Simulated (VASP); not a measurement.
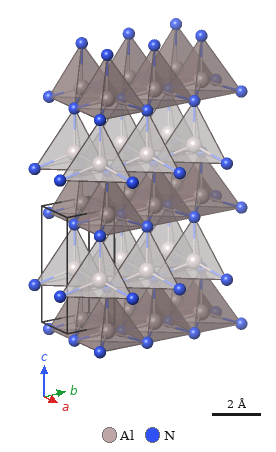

Starting structure of crystalline AlN (set up in P6_3mc). A polyhedral model of the cell of the calculation, repeated 2 × 3 × 2 with one cell outlined, seen slightly off an axis.

The run lets cell and atoms move.

Theory: Kohn-Sham DFT of a periodic cell, PBE, VASP PAW PBE potentials, recommended in VASP.

Input
```
ALGO = Fast ; EDIFF = 1E-7
EDIFFG = -0.002 ; ENCUT = 200
GGA = PE ; IBRION = 2
ISIF = 3 ; ISMEAR = 0
KPAR = 4 ; LASPH = True
LCHARG = False ; LREAL = False
LWAVE = False ; NELM = 80
NSW = 80 ; PREC = Accurate
SIGMA = 0.02
```

Run as
```bash
cat potpaw_PBE.64/Al/POTCAR potpaw_PBE.64/N/POTCAR > POTCAR
mpirun -np 4 vasp_std > vasp.out
```

The structure:
```
Al N
1.0
     3.11300    0.00000    0.00000
    -1.55650    2.69594    0.00000
     0.00000    0.00000    4.98100
Al N
2 2
Direct
  0.33333 0.66667 0.00000
  0.66667 0.33333 0.50000
  0.33333 0.66667 0.38000
  0.66667 0.33333 0.88000
```

What does the optimiser find from here?

After 20 geometry steps the energy has fallen by 465 meV per atom. The largest force component goes from 0.17 to 0.00036 eV/Å. Pressure: −68.72 GPa at the start and 0.00 GPa at the end. The largest moves relative to the cell, 0.017 Å, are those of Al and N atoms. Largest moves by element: N 0.017 Å, Al 0.017 Å. Cell: a = b 3.113 → 2.927 Å (−6.0 %), c 4.981 → 4.613 Å (−7.4 %). Volume −18.1 %. Among the contacts that change: Al–N 1.894 → 1.768 Å, Al–N 1.893 → 1.787 Å. The space group stays P6_3mc (No. 186). At step 1 the optimiser overshot: the energy rose above the start, and later steps came back. The volume changes by over a tenth within one run on a fixed set of plane waves, so the end point should be relaxed again from the new cell.

The end point in the same view:

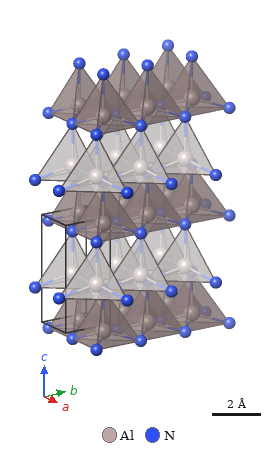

Timing: the PBE cell relaxation behind this (4 atoms in its input) took 40 s of wall time on 4 MPI ranks of AMD EPYC 7R43 (Zen 3). The host was shared, so the time is rough.

A closer look at the VASP input:

There is a fault in the input of the VASP run above. ENCUT = 200 eV lies below the default cutoff (ENMAX) of the N potential. An incomplete basis shows most in the stress, where it acts as a false pressure (Pulay stress), and so also in a relaxed cell. The usual choice for stresses is about 1.3 times the largest ENMAX.

The run was repeated with this line in the INCAR, all else as before:

```
ENCUT = 520
```

|  | first run | second run |
| --- | --- | --- |
| relaxed volume per atom (Å³) | 8.56 | 10.63 |
| relaxed length of the first cell vector (Å) | 2.927 | 3.129 |
| relaxed length of the third cell vector (Å) | 4.613 | 5.016 |
| gap on the k mesh (eV) | 5.11 | 4.06 |

With the change the relaxed volume per atom grows by 2.07 Å³ (24 %) and the gap falls by 1.05 eV. As far as this setting goes, the second run's values are the better ones. The other settings and the input cell are as before, and weren't tested.

Both runs used VASP 6.6.1, the later one in a build with local bug fixes that don't change this comparison. The second took 88 s on one core of an Intel Xeon Platinum 8375C, on a shared host.
